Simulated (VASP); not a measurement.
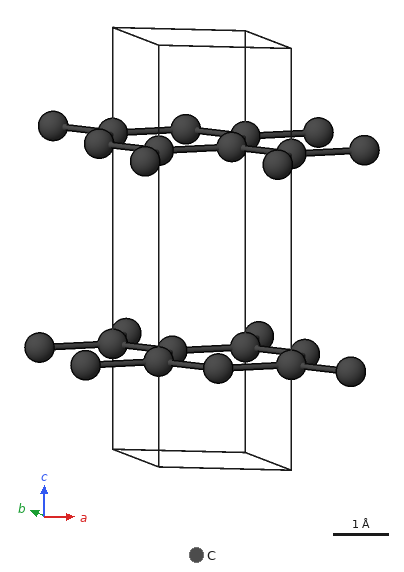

This is the input geometry for a relaxation of crystalline C (set up in P6_3/mmc). Style: ball-and-stick. Shown: the cell of the calculation, slightly off an axis.

The run lets cell and atoms move.

Theory: Kohn-Sham DFT of a periodic cell, LDA, VASP PAW LDA potentials, recommended in VASP.

The input:
```
PREC = Accurate ; ENCUT = 350
EDIFF = 1E-7 ; ISMEAR = 0
SIGMA = 0.02 ; LREAL = F
LASPH = T ; NELM = 60
ALGO = Normal ; ISIF = 3
LWAVE = F ; LCHARG = F
GGA = CA ; IBRION = 2
NSW = 80 ; EDIFFG = -0.002
```

Launched with:
```bash
cat potpaw_LDA.64/C/POTCAR > POTCAR
mpirun -np 1 vasp_std > vasp.out
```

The structure:
```xyz
4
Lattice="2.4673 0.0000 0.0000 -1.2336 2.1367 0.0000 0.0000 0.0000 7.8031" Properties=species:S:1:pos:R:3 pbc="T T T"
C     0.0000    0.0000    1.9508
C     0.0000    0.0000    5.8523
C     0.0000    1.4245    1.9508
C     1.2336    0.7122    5.8523
```

### Predict the outcome.

No atom moves by more than 0.005 Å relative to the cell. The drawn cell changes as follows: a = b 2.467 → 2.442 Å (−1.0 %), c 7.803 → 6.464 Å (−17.2 %); the volume changes by −18.8 %. Near-neighbour distances that change, for instance: C–C 1.424 → 1.410 Å. The space group stays P6_3/mmc (No. 194). After 14 geometry steps the energy has fallen by 53.0 meV per atom. All forces vanish by symmetry, so only the cell relaxes. The pressure goes from −11.43 to 0.01 GPa. At step 1 the optimiser overshot: the energy rose above the start, and the next steps came back. The volume changes by over a tenth within one run on a fixed set of plane waves, so the end point should be relaxed again from the new cell.

After the run, drawn alike:

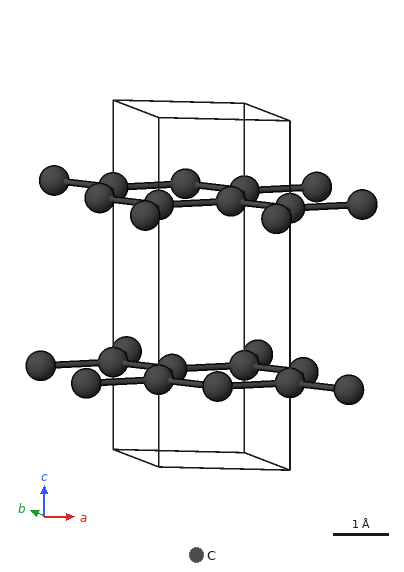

Time and hardware: the LDA cell relaxation behind this (4 atoms in its input) took 16 s (wall time) on one MPI rank of Intel Xeon 6975P-C (Granite Rapids). The host was shared with other jobs.

A second look at the settings:

There is a fault in the input of the VASP run above. ENCUT = 350 eV lies below the default cutoff (ENMAX) of the C potential. An incomplete basis shows most in the stress, where it acts as a false pressure (Pulay stress), and so also in a relaxed cell. The usual choice for stresses is about 1.3 times the largest ENMAX.

So the calculation was run again with this line in the INCAR, and nothing else changed:

```
ENCUT = 520
```

|  | first run | second run |
| --- | --- | --- |
| relaxed volume per atom (Å³) | 8.35 | 8.52 |
| relaxed length of the first cell vector (Å) | 2.442 | 2.447 |
| relaxed length of the third cell vector (Å) | 6.464 | 6.572 |

With the change the relaxed volume per atom grows by 0.17 Å³ (2.0 %). As far as this setting goes, the second run's values are the better ones. But the second run ends far from its input cell, whose plane waves it kept, so it should be relaxed again from there. The other settings and the input cell are as before, and weren't tested. The table's cell vectors are those of the input file, which needn't be the axes named or drawn above.

Both runs used VASP 6.6.1, the later one in a build with local bug fixes that don't change this comparison. The second took 57 s on one core of an Intel Xeon Platinum 8259CL, on a shared host.
